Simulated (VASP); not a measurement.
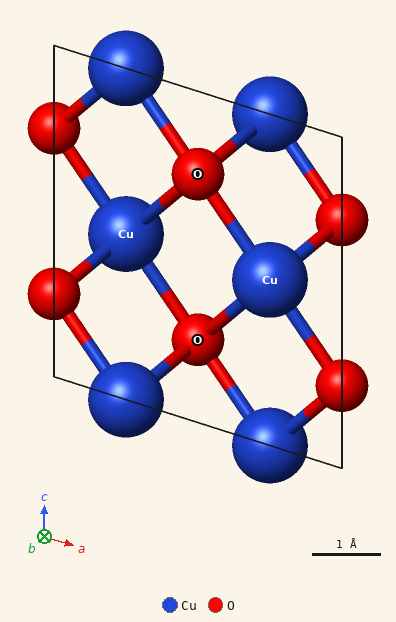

The input geometry (ball-and-stick view of the cell 2 times as large as that of the calculation, set on its symmetry axes, along the b axis).

# Run report: CuO, geometry relaxation (part 1 of 4)

The run: geometry relaxation of CuO (C2/c, 4 atoms in the cell). Method and program: Kohn-Sham DFT of a periodic cell, PBE, VASP PAW PBE potentials, recommended, spin-polarised (VASP 6.6.1).

The structure derives from an entry of the Crystallography Open Database.

## INCAR
```
PREC = Accurate
ENCUT = 250
EDIFF = 1E-7
ISMEAR = 0
SIGMA = 0.02
LREAL = F
LASPH = T
NELM = 100
ALGO = Fast
ISIF = 4
LWAVE = F
LCHARG = F
ISPIN = 2
MAGMOM = 1 -1 0 0
LORBIT = 11
LMAXMIX = 4
GGA = PE
IBRION = 2
NSW = 80
EDIFFG = -0.002
```

## KPOINTS
```
regular mesh
0
Gamma
  12 12 6
```

## POSCAR
```
CuO                                     
1.0
    2.2441964363     -1.4971242850     -0.1588443241
    2.2441964363      1.4971242850     -0.1588443241
   -1.1614134792      0.0000000000      4.7936311425
  Cu              O             
     2     2
Direct
     0.0000000000000000    0.5000000000000000    0.0000000000000000
     0.5000000000000000    0.0000000000000000    0.5000000000000000
     0.7053291906815067    0.2946708093184935    0.2500000000000000
     0.2946708093184935    0.7053291906815067    0.7500000000000000
```

Run on 1 thread of Intel Xeon @ 2.50GHz (Skylake/Cascade Lake), 64 GiB of memory available, shared host.

Command:
```bash
cat potpaw_PBE.64/Cu/POTCAR potpaw_PBE.64/O/POTCAR > POTCAR
mpirun -np 1 vasp_std > vasp.out
```

## OSZICAR
```
N       E                     dE             d eps       ncg     rms          rms(c)
DAV:   1     0.204049105037E+03    0.20405E+03   -0.10944E+04 21756   0.143E+03
DAV:   2    -0.440646326420E+01   -0.20846E+03   -0.20029E+03 20558   0.343E+02
DAV:   3    -0.220133917927E+02   -0.17607E+02   -0.16952E+02 24903   0.112E+02
DAV:   4    -0.224675425592E+02   -0.45415E+00   -0.45300E+00 23022   0.199E+01
DAV:   5    -0.224775228474E+02   -0.99803E-02   -0.99740E-02 25360   0.248E+00    0.144E+01
RMM:   6    -0.192502038536E+02    0.32273E+01   -0.25674E+01 21072   0.661E+01    0.802E+00
RMM:   7    -0.186601569531E+02    0.59005E+00   -0.58539E+00 21041   0.323E+01    0.314E+00
RMM:   8    -0.186546979798E+02    0.54590E-02   -0.68092E-01 21763   0.454E+00    0.136E+00
RMM:   9    -0.186471152524E+02    0.75827E-02   -0.12591E-01 21628   0.460E+00    0.614E-01
RMM:  10    -0.186450059581E+02    0.21093E-02   -0.21215E-02 21612   0.149E+00    0.175E-01
RMM:  11    -0.186455319669E+02   -0.52601E-03   -0.93864E-03 23210   0.607E-01    0.715E-02
RMM:  12    -0.186456378015E+02   -0.10583E-03   -0.10491E-03 23484   0.314E-01    0.424E-02
RMM:  13    -0.186456585155E+02   -0.20714E-04   -0.34433E-04 23635   0.121E-01    0.188E-02
RMM:  14    -0.186456634002E+02   -0.48847E-05   -0.99107E-05 22047   0.106E-01    0.174E-02
RMM:  15    -0.186456598252E+02    0.35751E-05   -0.20220E-05 22448   0.411E-02    0.498E-03
RMM:  16    -0.186456595805E+02    0.24474E-06   -0.37322E-06 21877   0.143E-02    0.136E-03
RMM:  17    -0.186456595621E+02    0.18308E-07   -0.70843E-07 16243   0.792E-03
   1 F= -.18645660E+02 E0= -.18645453E+02  d E =-.186457E+02  mag=     0.0000
       N       E                     dE             d eps       ncg     rms          rms(c)
DAV:   1    -0.190140795763E+02   -0.36842E+00   -0.22652E+01 20463   0.415E+01    0.441E+00
RMM:   2    -0.187226547882E+02    0.29142E+00   -0.51536E-01 21342   0.730E+00    0.234E+00
RMM:   3    -0.186006969305E+02    0.12196E+00   -0.19999E-01 21239   0.397E+00    0.270E-01
RMM:   4    -0.186021283296E+02   -0.14314E-02   -0.34374E-02 21728   0.180E+00    0.130E-01
RMM:   5    -0.186024729003E+02   -0.34457E-03   -0.78339E-03 22338   0.852E-01    0.631E-02
RMM:   6    -0.186026748538E+02   -0.20195E-03   -0.20256E-03 24022   0.369E-01    0.423E-02
RMM:   7    -0.186027092519E+02   -0.34398E-04   -0.32571E-04 22289   0.187E-01    0.204E-02
RMM:   8    -0.186027086709E+02    0.58093E-06   -0.11026E-04 21761   0.107E-01    0.558E-03
RMM:   9    -0.186027124622E+02   -0.37912E-05   -0.38988E-05 22030   0.381E-02    0.322E-03
RMM:  10    -0.186027125775E+02   -0.11538E-06   -0.36392E-06 19158   0.187E-02    0.183E-03
RMM:  11    -0.186027127228E+02   -0.14527E-06   -0.17800E-06 16905   0.859E-03    0.810E-04
RMM:  12    -0.186027127245E+02   -0.17067E-08   -0.12111E-07 12487   0.332E-03
   2 F= -.18602713E+02 E0= -.18602576E+02  d E =0.429468E-01  mag=    -0.0000
       N       E                     dE             d eps       ncg     rms          rms(c)
DAV:   1    -0.188179497360E+02   -0.21524E+00   -0.80048E+00 20428   0.247E+01    0.263E+00
RMM:   2    -0.187198401045E+02    0.98110E-01   -0.18486E-01 21310   0.470E+00    0.136E+00
RMM:   3    -0.186811238123E+02    0.38716E-01   -0.77080E-02 21258   0.284E+00    0.313E-01
RMM:   4    -0.186804482120E+02    0.67560E-03   -0.18899E-02 21288   0.165E+00    0.961E-02
RMM:   5    -0.186806854581E+02   -0.23725E-03   -0.55874E-03 22035   0.589E-01    0.419E-02
RMM:   6    -0.186807653301E+02   -0.79872E-04   -0.85685E-04 22867   0.288E-01    0.250E-02
RMM:   7    -0.186807857998E+02   -0.20470E-04   -0.23730E-04 23060   0.137E-01    0.121E-02
RMM:   8    -0.186807904855E+02   -0.46858E-05   -0.59740E-05 23737   0.579E-02    0.253E-03
RMM:   9    -0.186807910688E+02   -0.58330E-06   -0.82153E-06 21149   0.191E-02    0.192E-03
RMM:  10    -0.186807911217E+02   -0.52902E-07   -0.11749E-06 16634   0.110E-02    0.882E-04
RMM:  11    -0.186807911578E+02   -0.36103E-07   -0.42103E-07 13588   0.464E-03
   3 F= -.18680791E+02 E0= -.18680649E+02  d E =-.351316E-01  mag=    -0.0000
       N       E                     dE             d eps       ncg     rms          rms(c)
DAV:   1    -0.186808154665E+02   -0.24345E-04   -0.14753E-03 23206   0.335E-01    0.356E-02
RMM:   2    -0.186807971187E+02    0.18348E-04   -0.33278E-05 21299   0.606E-02    0.188E-02
RMM:   3    -0.186807894855E+02    0.76333E-05   -0.13620E-05 21165   0.371E-02    0.379E-03
RMM:   4    -0.186807894337E+02    0.51732E-07   -0.30844E-06 19665   0.209E-02    0.123E-03
RMM:   5    -0.186807894708E+02   -0.37079E-07   -0.88337E-07 19210   0.788E-03
   4 F= -.18680789E+02 E0= -.18680648E+02  d E =-.351299E-01  mag=     0.0000
       N       E                     dE             d eps       ncg     rms          rms(c)
DAV:   1    -0.186829760648E+02   -0.21866E-02   -0.81477E-01 20393   0.705E+00    0.354E-01
RMM:   2    -0.186841626868E+02   -0.11866E-02   -0.19709E-02 22137   0.136E+00    0.164E-01
RMM:   3    -0.186842952080E+02   -0.13252E-03   -0.30768E-03 22309   0.507E-01    0.488E-02
RMM:   4    -0.186843159395E+02   -0.20731E-04   -0.48462E-04 22299   0.243E-01    0.231E-02
RMM:   5    -0.186843191014E+02   -0.31619E-05   -0.14008E-04 22127   0.109E-01    0.849E-03
RMM:   6    -0.186843214780E+02   -0.23766E-05   -0.35526E-05 23850   0.462E-02    0.372E-03
RMM:   7    -0.186843216615E+02   -0.18353E-06   -0.49147E-06 20812   0.245E-02    0.230E-03
RMM:   8    -0.186843216910E+02   -0.29454E-07   -0.14614E-06 17940   0.122E-02    0.663E-04
RMM:   9    -0.186843217515E+02   -0.60547E-07   -0.50877E-07 14568   0.587E-03
   5 F= -.18684322E+02 E0= -.18684169E+02  d E =-.353228E-02  mag=    -0.0000
       N       E                     dE             d eps       ncg     rms          rms(c)
DAV:   1    -0.186768062581E+02    0.75154E-02   -0.73196E+00 20328   0.211E+01    0.106E+00
RMM:   2    -0.186875399342E+02   -0.10734E-01   -0.17705E-01 22086   0.408E+00    0.492E-01
RMM:   3    -0.186887679739E+02   -0.12280E-02   -0.28114E-02 22634   0.147E+00    0.129E-01
RMM:   4    -0.186889538704E+02   -0.18590E-03   -0.36482E-03 23656   0.537E-01    0.430E-02
RMM:   5    -0.186889789792E+02   -0.25109E-04   -0.62089E-04 22266   0.211E-01    0.269E-02
RMM:   6    -0.186889802654E+02   -0.12862E-05   -0.12397E-04 23694   0.895E-02    0.939E-03
RMM:   7    -0.186889815614E+02   -0.12961E-05   -0.21448E-05 22397   0.415E-02    0.411E-03
RMM:   8    -0.186889817871E+02   -0.22568E-06   -0.54522E-06 21170   0.208E-02    0.271E-03
RMM:   9    -0.186889818507E+02   -0.63550E-07   -0.11113E-06 17288   0.948E-03    0.297E-04
RMM:  10    -0.186889818788E+02   -0.28150E-07   -0.28692E-07 13758   0.417E-03
   6 F= -.18688982E+02 E0= -.18688779E+02  d E =-.819241E-02  mag=    -0.0000
       N       E                     dE             d eps       ncg     rms          rms(c)
DAV:   1    -0.186901439488E+02   -0.11621E-02   -0.22072E-01 22638   0.361E+00    0.157E-01
RMM:   2    -0.186905422871E+02   -0.39834E-03   -0.51686E-03 22281   0.683E-01    0.652E-02
RMM:   3    -0.186906136031E+02   -0.71316E-04   -0.79185E-04 22537   0.253E-01    0.216E-02
RMM:   4    -0.186906220162E+02   -0.84132E-05   -0.11783E-04 22411   0.115E-01    0.107E-02
RMM:   5    -0.186906230802E+02   -0.10640E-05   -0.29163E-05 21755   0.489E-02    0.344E-03
RMM:   6    -0.186906235467E+02   -0.46649E-06   -0.71047E-06 21856   0.212E-02    0.147E-03
RMM:   7    -0.186906235645E+02   -0.17843E-07   -0.89524E-07 16355   0.980E-03
   7 F= -.18690624E+02 E0= -.18690409E+02  d E =-.164169E-02  mag=     0.0000
       N       E                     dE             d eps       ncg     rms          rms(c)
DAV:   1    -0.186902691725E+02    0.35437E-03   -0.19861E+00 20328   0.108E+01    0.471E-01
RMM:   2    -0.186938969742E+02   -0.36278E-02   -0.47005E-02 22276   0.208E+00    0.196E-01
RMM:   3    -0.186945651071E+02   -0.66813E-03   -0.74592E-03 22830   0.759E-01    0.606E-02
RMM:   4    -0.186946396789E+02   -0.74572E-04   -0.10051E-03 22714   0.320E-01    0.276E-02
RMM:   5    -0.186946468856E+02   -0.72067E-05   -0.22863E-04 22183   0.138E-01    0.109E-02
RMM:   6    -0.186946504170E+02   -0.35314E-05   -0.56799E-05 24147   0.593E-02    0.431E-03
RMM:   7    -0.186946506211E+02   -0.20412E-06   -0.69514E-06 20975   0.252E-02    0.204E-03
RMM:   8    -0.186946507805E+02   -0.15942E-06   -0.21567E-06 18215   0.139E-02    0.103E-03
RMM:   9    -0.186946508453E+02   -0.64801E-07   -0.76814E-07 16081   0.624E-03
   8 F= -.18694651E+02 E0= -.18694433E+02  d E =-.566897E-02  mag=     0.0000
       N       E                     dE             d eps       ncg     rms          rms(c)
DAV:   1    -0.186799621430E+02    0.14689E-01   -0.79447E+00 20328   0.217E+01    0.940E-01
RMM:   2    -0.186943773753E+02   -0.14415E-01   -0.18709E-01 22221   0.417E+00    0.395E-01
RMM:   3    -0.186971240099E+02   -0.27466E-02   -0.30771E-02 22886   0.152E+00    0.117E-01
RMM:   4    -0.186974134400E+02   -0.28943E-03   -0.38818E-03 23155   0.590E-01    0.428E-02
RMM:   5    -0.186974472412E+02   -0.33801E-04   -0.75841E-04 22328   0.244E-01    0.230E-02
RMM:   6    -0.186974547813E+02   -0.75401E-05   -0.16709E-04 23678   0.108E-01    0.915E-03
RMM:   7    -0.186974564791E+02   -0.16978E-05   -0.30344E-05 23603   0.451E-02    0.379E-03
RMM:   8    -0.186974567551E+02   -0.27603E-06   -0.54888E-06 19170   0.232E-02    0.219E-03
RMM:   9    -0.186974569695E+02   -0.21438E-06   -0.25837E-06 19806   0.112E-02    0.823E-04
RMM:  10    -0.186974569581E+02    0.11400E-07   -0.18434E-07 12851   0.395E-03
   9 F= -.18697457E+02 E0= -.18697290E+02  d E =-.847508E-02  mag=     0.0000
       N       E                     dE             d eps       ncg     rms          rms(c)
DAV:   1    -0.186969216763E+02    0.53529E-03   -0.30704E-01 20788   0.427E+00    0.185E-01
RMM:   2    -0.186974760385E+02   -0.55436E-03   -0.73050E-03 22339   0.814E-01    0.773E-02
RMM:   3    -0.186975691590E+02   -0.93121E-04   -0.11209E-03 22061   0.324E-01    0.333E-02
RMM:   4    -0.186975775416E+02   -0.83826E-05   -0.21108E-04 22195   0.162E-01    0.146E-02
RMM:   5    -0.186975807953E+02   -0.32536E-05   -0.63500E-05 23097   0.640E-02    0.432E-03
RMM:   6    -0.186975810972E+02   -0.30195E-06   -0.83932E-06 21237   0.262E-02    0.174E-03
RMM:   7    -0.186975812376E+02   -0.14041E-06   -0.19983E-06 18292   0.132E-02    0.111E-03
RMM:   8    -0.186975812592E+02   -0.21551E-07   -0.55120E-07 15356   0.724E-03
  10 F= -.18697581E+02 E0= -.18697408E+02  d E =-.859938E-02  mag=    -0.0000
       N       E                     dE             d eps       ncg     rms          rms(c)
DAV:   1    -0.186975706009E+02    0.10637E-04   -0.68527E-03 23448   0.637E-01    0.276E-02
RMM:   2    -0.186975829922E+02   -0.12391E-04   -0.15847E-04 22219   0.119E-01    0.116E-02
RMM:   3    -0.186975853404E+02   -0.23482E-05   -0.24372E-05 22263   0.456E-02    0.420E-03
RMM:   4    -0.186975856390E+02   -0.29868E-06   -0.39591E-06 20047   0.218E-02    0.203E-03
RMM:   5    -0.186975857268E+02   -0.87814E-07   -0.10253E-06 17990   0.924E-03    0.623E-04
RMM:   6    -0.186975857353E+02   -0.84633E-08   -0.20824E-07 13056   0.432E-03
  11 F= -.18697586E+02 E0= -.18697413E+02  d E =-.860386E-02  mag=    -0.0000
       N       E                     dE             d eps       ncg     rms          rms(c)
DAV:   1    -0.186978824108E+02   -0.29668E-03   -0.57124E-02 20373   0.193E+00    0.118E-01
RMM:   2    -0.186978984151E+02   -0.16004E-04   -0.13075E-03 21640   0.364E-01    0.610E-02
RMM:   3    -0.186978834495E+02    0.14966E-04   -0.26489E-04 21493   0.173E-01    0.202E-02
RMM:   4    -0.186978822491E+02    0.12004E-05   -0.66565E-05 21874   0.982E-02    0.720E-03
RMM:   5    -0.186978833676E+02   -0.11185E-05   -0.20274E-05 21867   0.346E-02    0.322E-03
RMM:   6    -0.186978833499E+02    0.17675E-07   -0.23237E-06 20309   0.171E-02    0.127E-03
RMM:   7    -0.186978833966E+02   -0.46669E-07   -0.89426E-07 17324   0.934E-03
  12 F= -.18697883E+02 E0= -.18697708E+02  d E =-.297661E-03  mag=     0.0000
       N       E                     dE             d eps       ncg     rms          rms(c)
DAV:   1    -0.186979564325E+02   -0.73083E-04   -0.35327E-02 20658   0.152E+00    0.926E-02
RMM:   2    -0.186979661135E+02   -0.96810E-05   -0.80615E-04 21659   0.286E-01    0.480E-02
RMM:   3    -0.186979568623E+02    0.92513E-05   -0.16410E-04 21487   0.137E-01    0.163E-02
RMM:   4    -0.186979558892E+02    0.97302E-06   -0.41536E-05 21580   0.778E-02    0.559E-03
RMM:   5    -0.186979565964E+02   -0.70714E-06   -0.12690E-05 20927   0.274E-02    0.255E-03
RMM:   6    -0.186979565812E+02    0.15176E-07   -0.14704E-06 19391   0.138E-02    0.105E-03
RMM:   7    -0.186979566103E+02   -0.29093E-07   -0.57190E-07 16327   0.734E-03
  13 F= -.18697957E+02 E0= -.18697779E+02  d E =-.370875E-03  mag=    -0.0000
       N       E                     dE             d eps       ncg     rms          rms(c)
DAV:   1    -0.186980535184E+02   -0.96937E-04   -0.32110E-03 24118   0.501E-01    0.580E-02
RMM:   2    -0.186980106974E+02    0.42821E-04   -0.52945E-05 21246   0.787E-02    0.320E-02
RMM:   3    -0.186979917144E+02    0.18983E-04   -0.25023E-05 21154   0.423E-02    0.283E-03
RMM:   4    -0.186979919070E+02   -0.19265E-06   -0.40181E-06 21101   0.190E-02    0.106E-03
RMM:   5    -0.186979919658E+02   -0.58793E-07   -0.80831E-07 17911   0.763E-03
  14 F= -.18697992E+02 E0= -.18697814E+02  d E =-.353555E-04  mag=    -0.0000
       N       E                     dE             d eps       ncg     rms          rms(c)
DAV:   1    -0.186979924580E+02   -0.55096E-06   -0.16917E-05 24553   0.366E-02    0.423E-03
RMM:   2    -0.186979922357E+02    0.22229E-06   -0.30310E-07 12737   0.580E-03    0.234E-03
RMM:   3    -0.186979921320E+02    0.10366E-06   -0.12530E-07 11288   0.366E-03    0.298E-04
RMM:   4    -0.186979921337E+02   -0.16712E-08   -0.29115E-08 10590   0.234E-03
  15 F= -.18697992E+02 E0= -.18697814E+02  d E =-.355234E-04  mag=     0.0000
       N       E                     dE             d eps       ncg     rms          rms(c)
DAV:   1    -0.186979921487E+02   -0.16620E-07   -0.14034E-06 23793   0.105E-02    0.124E-03
RMM:   2    -0.186979921282E+02    0.20463E-07   -0.28809E-08 10419   0.207E-03
  16 F= -.18697992E+02 E0= -.18697814E+02  d E =-.355179E-04  mag=    -0.0000
       N       E                     dE             d eps       ncg     rms          rms(c)
DAV:   1    -0.186979921207E+02    0.27916E-07   -0.56266E-06 22873   0.215E-02    0.249E-03
RMM:   2    -0.186979920401E+02    0.80652E-07   -0.93090E-08 10975   0.353E-03
  17 F= -.18697992E+02 E0= -.18697814E+02  d E =-.354298E-04  mag=     0.0000
       N       E                     dE             d eps       ncg     rms          rms(c)
DAV:   1    -0.186979937395E+02   -0.16188E-05   -0.63817E-05 20803   0.705E-02    0.768E-03
RMM:   2    -0.186979931576E+02    0.58194E-06   -0.11204E-06 20980   0.116E-02    0.433E-03
RMM:   3    -0.186979928965E+02    0.26113E-06   -0.40586E-07 15918   0.587E-03    0.549E-04
RMM:   4    -0.186979929007E+02   -0.42369E-08   -0.94921E-08 11495   0.396E-03
  18 F= -.18697993E+02 E0= -.18697815E+02  d E =-.860610E-06  mag=     0.0000
```

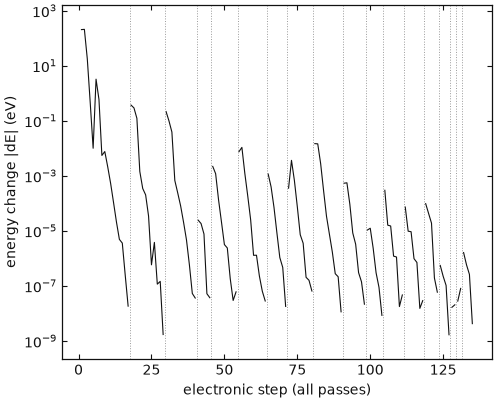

Convergence of the self-consistent field: energy change |dE| against the electronic step. Each stretch between dotted lines is the SCF of one geometry step of a relaxation. The 18 ionic steps take 2 to 17 electronic steps each. The density is held fixed in the first few steps, and dE rises again when its update begins.

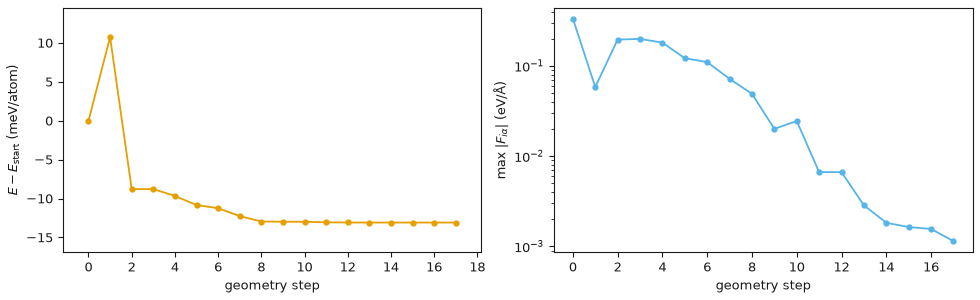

Progress of the relaxation, step by step (steps are counted from 0).

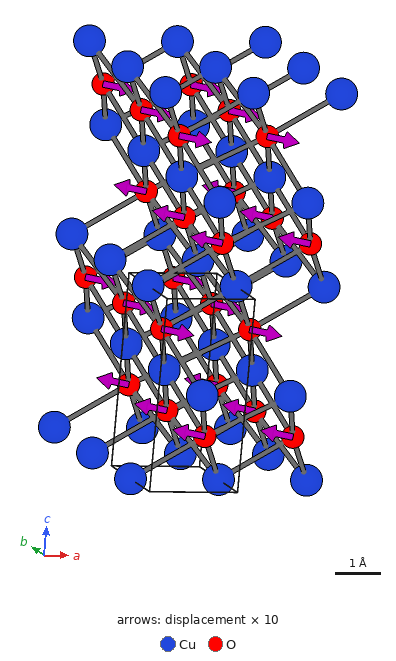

The starting structure with the displacements (without the part carried along by the change of the cell) as pink arrows, magnified 10 times (ball-and-stick view of the cell of the calculation, repeated 2 × 3 × 2, seen slightly off an axis). The largest moves relative to the cell, 0.078 Å, are those of O3 and O4. Cu stays in place. The drawn cell changes at constant volume: a = b 2.702 → 2.708 Å (+0.2 %), c 4.932 → 4.952 Å (+0.4 %), α 104.6° → 105.2°, β 104.6° → 105.2°, γ 67.3° → 66.6°. Distances before and after: Cu1–O3 1.950 → 1.888 Å. Among the angles that change: Cu1–O3–Cu2 172.0° → 167.5°, Cu1–O3–Cu2 91.3° → 94.9°, Cu1–O3–Cu2 174.9° → 171.9°. The space group stays C2/c (No. 15). The energy falls by 13.1 meV per atom in 17 geometry steps. The largest force component goes from 0.33 to 0.0011 eV/Å. (Atoms are counted from 1 in the order of the input.)

## Parts of OUTCAR
```
PREC = Accurate
   ENCUT = 250
   EDIFF = 1E-7
   ISMEAR = 0
   LREAL = F
   LASPH = T
   NELM = 100
   ISIF = 4
   ISPIN = 2
   LORBIT = 11
   GGA = PE
   IBRION = 2
   NSW = 80
   EDIFFG = -0.002

 ion  position               nearest neighbor table
   1  0.000  0.500  0.000-   3 1.91   4 1.91   3 1.95   4 1.95   4 2.15   3 2.15   2 2.79   2 2.79

   2  0.500  0.000  0.500-   3 1.91   4 1.91   4 1.95   3 1.95   4 2.15   3 2.15   1 2.79   1 2.79

   3  0.705  0.295  0.250-   1 1.91   2 1.91   2 1.95   1 1.95   1 2.15   2 2.15
   4  0.295  0.705  0.750-   1 1.91   2 1.91   1 1.95   2 1.95   1 2.15   2 2.15

  LATTYP: Found a base centered monoclinic cell.
 ALAT       =     4.4996218348
 B/A-ratio  =     0.6654444929
 C/A-ratio  =     1.0961632340
 COS(beta)  =    -0.3035005500

  Lattice vectors:

 A1 = (   2.2441964363,  -1.4971242850,  -0.1588443241)
 A2 = (   2.2441964363,   1.4971242850,  -0.1588443241)
 A3 = (  -1.1614134792,   0.0000000000,   4.7936311425)

Analysis of symmetry for initial positions (statically):
=====================================================================
 Subroutine PRICEL returns:
 Original cell was already a primitive cell.

 Routine SETGRP: Setting up the symmetry group for a
 base centered monoclinic supercell.

 Subroutine GETGRP returns: Found  4 space group operations
 (whereof  2 operations were pure point group operations)
 out of a pool of  4 trial point group operations.

The static configuration has the point symmetry S_2 .
 The point group associated with its full space group is C_2h.

Analysis of symmetry for dynamics (positions and initial velocities):
=====================================================================
 Subroutine PRICEL returns:
 Original cell was already a primitive cell.

 Routine SETGRP: Setting up the symmetry group for a
 base centered monoclinic supercell.

 Subroutine GETGRP returns: Found  4 space group operations
 (whereof  2 operations were pure point group operations)
 out of a pool of  4 trial point group operations.
```

Timing: the PBE cell relaxation behind this (4 atoms in its input) took 16 min of wall time on one MPI rank of Intel Xeon Platinum 8259CL (Skylake/Cascade Lake). The machine was shared, so the time is rough.

Follow-up:

A setting needs another look in the VASP run above. ENCUT = 250 eV lies below the default cutoff (ENMAX) of the O potential. An incomplete basis shows most in the stress, where it acts as a false pressure (Pulay stress), and so also in a relaxed cell. The usual choice for stresses is about 1.3 times the largest ENMAX.

So the calculation was run again with this line in the INCAR, and nothing else changed:

```
ENCUT = 520
```

|  | first run | second run |
| --- | --- | --- |
| volume per atom, which ISIF = 4 holds fixed (Å³) | 7.91 | 7.91 |
| relaxed length of the first cell vector (Å) | 2.708 | 2.802 |
| relaxed length of the third cell vector (Å) | 4.952 | 4.931 |

With the change the first cell vector grows by 0.094 Å (3.5 %). As far as this setting goes, the second run's values are the better ones. But the second run ends far from its input cell, whose plane waves it kept, so it should be relaxed again from there. The other settings and the input cell are as before, and weren't tested. The cell's angles change too, so the two relaxations may have reached different minima. The table's cell vectors are those of the input file, which needn't be the axes named or drawn above.

Both runs used VASP 6.6.1, the later one in a build with local bug fixes that don't change this comparison. The second took 47 min on one core of an Intel Xeon Platinum 8375C, on a shared host.
